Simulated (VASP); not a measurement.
# Run report: SiC, geometry relaxation (part 2 of 2)

Continued. System: SiC (F-43m, 2 atoms in the cell). Method: Kohn-Sham DFT of a periodic cell, PBE, VASP PAW PBE potentials, recommended, no spin polarisation (VASP 6.6.1); cutoff 350 eV, 12×12×12 k-mesh, Gaussian smearing of 0.02 eV. The structure derives from an entry of the Crystallography Open Database.

Geometry of the input (Å; fractional positions):
```
0.0000  2.1790  2.1790
2.1790  0.0000  2.1790
2.1790  2.1790  0.0000
Si 0.0000  0.0000  0.0000
C  0.2500  0.2500  0.2500
```

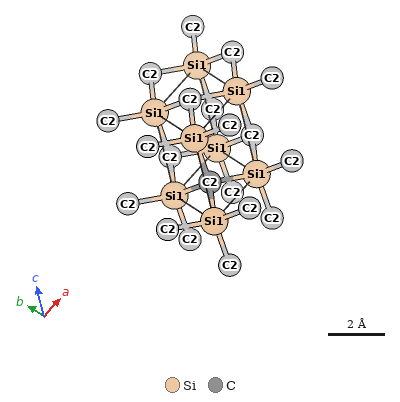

The geometry at step 1, counting from 0 (ball-and-stick view of the cell of the calculation, seen slightly off an axis; neighbours outside the cell are drawn fainter; atoms are numbered from 1 in the order of the input).

### Parts of OUTCAR, continued
```
   k-points           NKPTS =     72   k-points in BZ     NKDIM =     72   number of bands    NBANDS=      8
   number of dos      NEDOS =    301   number of ions     NIONS =      2
   total plane-waves  NPLWV =   8000
   dimension x,y,z NGX =    20 NGY =   20 NGZ =   20
   dimension x,y,z NGXF=    40 NGYF=   40 NGZF=   40
   ions per type =               1   1
   NGX,Y,Z   is equivalent  to a cutoff of  10.79, 10.79, 10.79 a.u.
   NGXF,Y,Z  is equivalent  to a cutoff of  21.58, 21.58, 21.58 a.u.
 SYSTEM =  SiC
   PREC   = accura    normal or accurate (medium, high low for compatibility)
   ISTART =      0    job   : 0-new  1-cont  2-samecut
   ICHARG =      2    charge: 1-file 2-atom 10-const
   ISPIN  =      1    spin polarized calculation?
   LNONCOLLINEAR =      F non collinear calculations
   LSORBIT =      F    spin-orbit coupling
   LASPH  =      T    aspherical Exc in radial PAW
   ENCUT  =  350.0 eV  25.72 Ry    5.07 a.u.   4.70  4.70  4.70*2*pi/ulx,y,z
   NELM   =     60;   NELMIN=  2; NELMDL= -5     # of ELM steps
   EDIFF  = 0.1E-06   stopping-criterion for ELM
   LREAL  =      F    real-space projection
   EDIFFG = -.2E-02   stopping-criterion for IOM
   NSW    =     80    number of steps for IOM
   IBRION =      2    ionic relax: 0-MD 1-quasi-New 2-CG
   NFREE  =      1    steps in history (QN), initial steepest desc. (CG)
   ISIF   =      3    stress and relaxation
   ISYM   =      2    0-nonsym 1-usesym 2-fastsym
   POTIM  = 0.5000    time-step for ionic-motion
   TEBEG  =    0.0;   TEEND  =   0.0 temperature during run
   PSTRESS=    0.0 pullay stress
   NELECT =       8.0000    total number of electrons
   NUPDOWN=      -1.0000    fix difference up-down
   EMIN   =  10.00;   EMAX   =-10.00  energy-range for DOS
   EFERMI =   0.00;   METHOD = LEGACY
   ISMEAR =     0;   SIGMA  =   0.02  broadening in eV -4-tet -1-fermi 0-gaus
   EFERMI_NEDOS =   21; number of points for ismear=-14 and -15
   IALGO  =     38    algorithm
   IMIX   =      4    mixing-type and parameters
     AMIX     =   0.40;   BMIX     =  1.00
     AMIX_MAG =   1.60;   BMIX_MAG =  1.00
  volume/ion in A,a.u.               =      10.35        69.82
  Fermi-wavevector in a.u.,A,eV,Ry     =   1.192626  2.253736 19.352338  1.422357
  Thomas-Fermi vector in A             =   2.328660
   LORBIT       =      0    0 simple, 1 ext, 2 COOP (PROOUT), +10 PAW based schemes
   GGA     = PE    functional components
   LHFCALC =     F    Hartree Fock is set to
   AEXX    =    0.0000 exact exchange contribution
   IVDW    =     0    specifies the selected vdW correction
   LEPSILON=     F    determine dielectric tensor
   LRPA    =     F    only Hartree local field effects (RPA)
 conjugate gradient relaxation of ions
 non-spin polarized calculation
 Gauss-broadening in eV      SIGMA  =   0.02
  energy-cutoff  :      350.00
  volume of cell :       20.69
 maximum number of plane-waves:       331
   NGX =  9   NGY =  9   NGZ =  9

--------------------------------------- Ionic step        1  -------------------------------------------

 number of electron       8.0000001 magnetization

 Free energy of the ion-electron system (eV)
  ---------------------------------------------------
  ext. energy  EPLUGINS =         0.00000000
  ---------------------------------------------------
  free energy    TOTEN  =       -15.06481355 eV

  energy without entropy =      -15.06481355  energy(sigma->0) =      -15.06481355

------------------------ aborting loop because EDIFF is reached ----------------------------------------

  FORCE on cell =-STRESS in cart. coord.  units (eV):
  Direction    XX          YY          ZZ          XY          YZ          ZX
  --------------------------------------------------------------------------------------
  -------------------------------------------------------------------------------------
  Total       -0.0293719     -0.0293719     -0.0293719      0.0000000     -0.0000000     -0.0000000
  in kB       -2.2742666     -2.2742666     -2.2742666      0.0000000     -0.0000000     -0.0000000
  external PRESSURE =      -2.2742666 kB  Pullay stress =       0.0000000 kB

 VOLUME and BASIS-vectors are now :
 -----------------------------------------------------------------------------
  energy-cutoff  :      350.00
  volume of cell :       20.69
      direct lattice vectors                 reciprocal lattice vectors
     0.000000000  2.179000000  2.179000000    -0.229463056  0.229463056  0.229463056
     2.179000000  0.000000000  2.179000000     0.229463056 -0.229463056  0.229463056
     2.179000000  2.179000000  0.000000000     0.229463056  0.229463056 -0.229463056

 POSITION                                       TOTAL-FORCE (eV/Angst)
 -----------------------------------------------------------------------------------
      0.00000      0.00000      0.00000        -0.000000     -0.000000     -0.000000
      1.08950      1.08950      1.08950         0.000000      0.000000      0.000000
 -----------------------------------------------------------------------------------
    total drift:                               -0.000000     -0.000000     -0.000000

  FREE ENERGIE OF THE ION-ELECTRON SYSTEM (eV)
  ---------------------------------------------------
  free  energy   TOTEN  =       -15.0648135486 eV

  energy  without entropy=      -15.0648135486  energy(sigma->0) =      -15.06481355

--------------------------------------- Ionic step        2  -------------------------------------------

 number of electron       8.0000002 magnetization

------------------------ aborting loop because EDIFF is reached ----------------------------------------

  FORCE on cell =-STRESS in cart. coord.  units (eV):
  Direction    XX          YY          ZZ          XY          YZ          ZX
  --------------------------------------------------------------------------------------
  -------------------------------------------------------------------------------------
  Total        0.0357634      0.0357634      0.0357634     -0.0000000      0.0000000      0.0000000
  in kB        2.7750504      2.7750504      2.7750504     -0.0000000      0.0000000      0.0000000
  external PRESSURE =       2.7750504 kB  Pullay stress =       0.0000000 kB

 VOLUME and BASIS-vectors are now :
 -----------------------------------------------------------------------------
  energy-cutoff  :      350.00
  volume of cell :       20.65
      direct lattice vectors                 reciprocal lattice vectors
     0.000000000  2.177456200  2.177456200    -0.229625744  0.229625744  0.229625744
     2.177456200 -0.000000000  2.177456200     0.229625744 -0.229625744  0.229625744
     2.177456200  2.177456200 -0.000000000     0.229625744  0.229625744 -0.229625744

 POSITION                                       TOTAL-FORCE (eV/Angst)
 -----------------------------------------------------------------------------------
      4.35491      4.35491      4.35491        -0.000000     -0.000000     -0.000000
      1.08873      1.08873      1.08873         0.000000      0.000000      0.000000
 -----------------------------------------------------------------------------------
    total drift:                               -0.000000     -0.000000     -0.000000

  FREE ENERGIE OF THE ION-ELECTRON SYSTEM (eV)
  ---------------------------------------------------
  free  energy   TOTEN  =       -15.0648085301 eV

  energy  without entropy=      -15.0648085301  energy(sigma->0) =      -15.06480853

--------------------------------------- Ionic step        3  -------------------------------------------

 number of electron       8.0000002 magnetization

 Free energy of the ion-electron system (eV)
  ---------------------------------------------------
  ext. energy  EPLUGINS =         0.00000000
  ---------------------------------------------------
  free energy    TOTEN  =       -15.06482844 eV

  energy without entropy =      -15.06482844  energy(sigma->0) =      -15.06482844

 E-fermi :   8.2493     XC(G=0): -11.3603

 val. band max:        8.1105961316   @ k =   0.0000   0.0000   0.0000
 cond. band min:       9.4753340526   @ k =   0.5000   0.5000   0.0000
 fundamental gap:      1.3647379210
 Fermi energy:         8.2492583159

 k-point     1 :       0.0000    0.0000    0.0000
  band No.  band energies     occupation
      1      -7.3014      2.00000
      2       8.1106      2.00000
      3       8.1106      2.00000
      4       8.1106      2.00000
      5      14.3432      0.00000
      6      15.4357      0.00000
      7      15.4357      0.00000
      8      15.4357      0.00000

 k-point     2 :       0.0833    0.0000    0.0000
  band No.  band energies     occupation
      1      -7.1656      2.00000
      2       7.3932      2.00000
      3       8.0214      2.00000
      4       8.0214      2.00000
      5      14.5873      0.00000
      6      15.5934      0.00000
      7      15.6125      0.00000
      8      15.6125      0.00000

 k-point     3 :       0.1667    0.0000    0.0000
  band No.  band energies     occupation
      1      -6.7621      2.00000
      2       5.7448      2.00000
      3       7.7905      2.00000
      4       7.7905      2.00000
      5      14.4633      0.00000
      6      15.9576      0.00000
      7      15.9576      0.00000
      8      16.4927      0.00000

 k-point     4 :       0.2500    0.0000    0.0000
  band No.  band energies     occupation
      1      -6.1057      2.00000
      2       3.8204      2.00000
      3       7.5135      2.00000
      4       7.5135      2.00000
      5      14.1110      0.00000
      6      16.0405      0.00000
      7      16.0405      0.00000
      8      17.5040      0.00000

 k-point     5 :       0.3333    0.0000    0.0000
  band No.  band energies     occupation
      1      -5.2357      2.00000
      2       1.9366      2.00000
      3       7.2765      2.00000
      4       7.2765      2.00000
      5      13.8080      0.00000
      6      15.7750      0.00000
      7      15.7750      0.00000
      8      18.0770      0.00000

 [... the levels of 18 k-points are left out ...]

 k-point    24 :      -0.4167    0.1667    0.0000
  band No.  band energies     occupation
      1      -3.4144      2.00000
      2       0.1046      2.00000
      3       5.0306      2.00000
      4       6.6102      2.00000
      5      13.2754      0.00000
      6      15.8666      0.00000
      7      16.6812      0.00000
      8      19.3599      0.00000

 [... further k-points ...]

------------------------ aborting loop because EDIFF is reached ----------------------------------------

  FORCE on cell =-STRESS in cart. coord.  units (eV):
  Direction    XX          YY          ZZ          XY          YZ          ZX
  --------------------------------------------------------------------------------------
  -------------------------------------------------------------------------------------
  Total        0.0011596      0.0011596      0.0011596      0.0000000      0.0000000     -0.0000000
  in kB        0.0898755      0.0898755      0.0898755      0.0000000      0.0000000     -0.0000000
  external PRESSURE =       0.0898755 kB  Pullay stress =       0.0000000 kB

 VOLUME and BASIS-vectors are now :
 -----------------------------------------------------------------------------
  energy-cutoff  :      350.00
  volume of cell :       20.67
      direct lattice vectors                 reciprocal lattice vectors
     0.000000000  2.178274277  2.178274277    -0.229539505  0.229539505  0.229539505
     2.178274277 -0.000000000  2.178274277     0.229539505 -0.229539505  0.229539505
     2.178274277  2.178274277 -0.000000000     0.229539505  0.229539505 -0.229539505

 POSITION                                       TOTAL-FORCE (eV/Angst)
 -----------------------------------------------------------------------------------
      0.00000      0.00000      0.00000        -0.000000     -0.000000     -0.000000
      1.08914      1.08914      1.08914         0.000000      0.000000      0.000000
 -----------------------------------------------------------------------------------
    total drift:                               -0.000000     -0.000000     -0.000000

  FREE ENERGIE OF THE ION-ELECTRON SYSTEM (eV)
  ---------------------------------------------------
  free  energy   TOTEN  =       -15.0648284365 eV

  energy  without entropy=      -15.0648284365  energy(sigma->0) =      -15.06482844

 reached required accuracy - stopping structural energy minimisation
```

### CONTCAR
```
SiC
   1.00000000000000
     0.0000000000000000    2.1782742773091783    2.1782742773091783
     2.1782742773091783   -0.0000000000000000    2.1782742773091783
     2.1782742773091783    2.1782742773091783   -0.0000000000000000
  Si              C
     1     1
Direct
     0.0000000000000000    0.0000000000000000    0.0000000000000000
     0.2500000000000000    0.2500000000000000    0.2500000000000000

  0.00000000E+00  0.00000000E+00  0.00000000E+00
  0.00000000E+00  0.00000000E+00  0.00000000E+00
```

### Trajectory as extended XYZ (Å, eV, eV/Å), 3 frames, from step=0 to step=2
```
2
Lattice="0.0000 2.1790 2.1790 2.1790 0.0000 2.1790 2.1790 2.1790 0.0000" Properties=species:S:1:pos:R:3:forces:R:3 step=0 energy=-15.06481
Si    0.0000    0.0000    0.0000    0.0000   0.0000   0.0000
C     1.0895    1.0895    1.0895    0.0000   0.0000   0.0000
2
Lattice="0.0000 2.1775 2.1775 2.1775 -0.0000 2.1775 2.1775 2.1775 -0.0000" Properties=species:S:1:pos:R:3:forces:R:3 step=1 energy=-15.06481
Si    4.3549    4.3549    4.3549    0.0000   0.0000   0.0000
C     1.0887    1.0887    1.0887    0.0000   0.0000   0.0000
2
Lattice="0.0000 2.1783 2.1783 2.1783 -0.0000 2.1783 2.1783 2.1783 -0.0000" Properties=species:S:1:pos:R:3:forces:R:3 step=2 energy=-15.06483
Si    0.0000    0.0000    0.0000    0.0000   0.0000   0.0000
C     1.0891    1.0891    1.0891    0.0000   0.0000   0.0000
```

### Summary

```tsv
quantity	value
outcome	converged
space group (tolerance 0.01 Å)	F-43m (216)
electrons treated	8
free energy	−15.0648 eV
gap on the k-point mesh	1.36 eV
pressure	0.01 GPa
final volume	20.67 Å³
largest force (length of the vector) at the end	under 0.001 eV/Å
final cell	a = 3.081 Å, b = 3.081 Å, c = 3.081 Å, α = 60.00°, β = 60.00°, γ = 60.00°
hardware	1 thread of Intel Xeon @ 2.50GHz (Skylake/Cascade Lake), 128 GiB of memory available, shared host
wall time	14 s
peak memory	0.12 GiB
```

A second look at the settings:

A setting needs another look in the VASP run above. ENCUT = 350 eV lies below the default cutoff (ENMAX) of the C potential. An incomplete basis shows most in the stress, where it acts as a false pressure (Pulay stress), and so also in a relaxed cell. The usual choice for stresses is about 1.3 times the largest ENMAX.

The run was repeated with this line in the INCAR, all else as before:

```
ENCUT = 520
```

|  | first run | second run |
| --- | --- | --- |
| relaxed volume per atom (Å³) | 10.34 | 10.50 |
| relaxed length of the first cell vector (Å) | 3.081 | 3.097 |
| gap on the k mesh (eV) | 1.36 | 1.37 |

With the change the relaxed volume per atom grows by 0.16 Å³ (1.5 %). As far as this setting goes, the second run's values are the better ones. The other settings and the input cell are as before, and weren't tested.

Both runs used VASP 6.6.1, the later one in a build with local bug fixes that don't change this comparison. The second took 17 s on one core of an Intel Xeon Platinum 8375C, on a shared host.

The run was started with:

```sh
cat potpaw_PBE.64/Si/POTCAR potpaw_PBE.64/C/POTCAR > POTCAR
mpirun -np 1 vasp_std > vasp.out
```
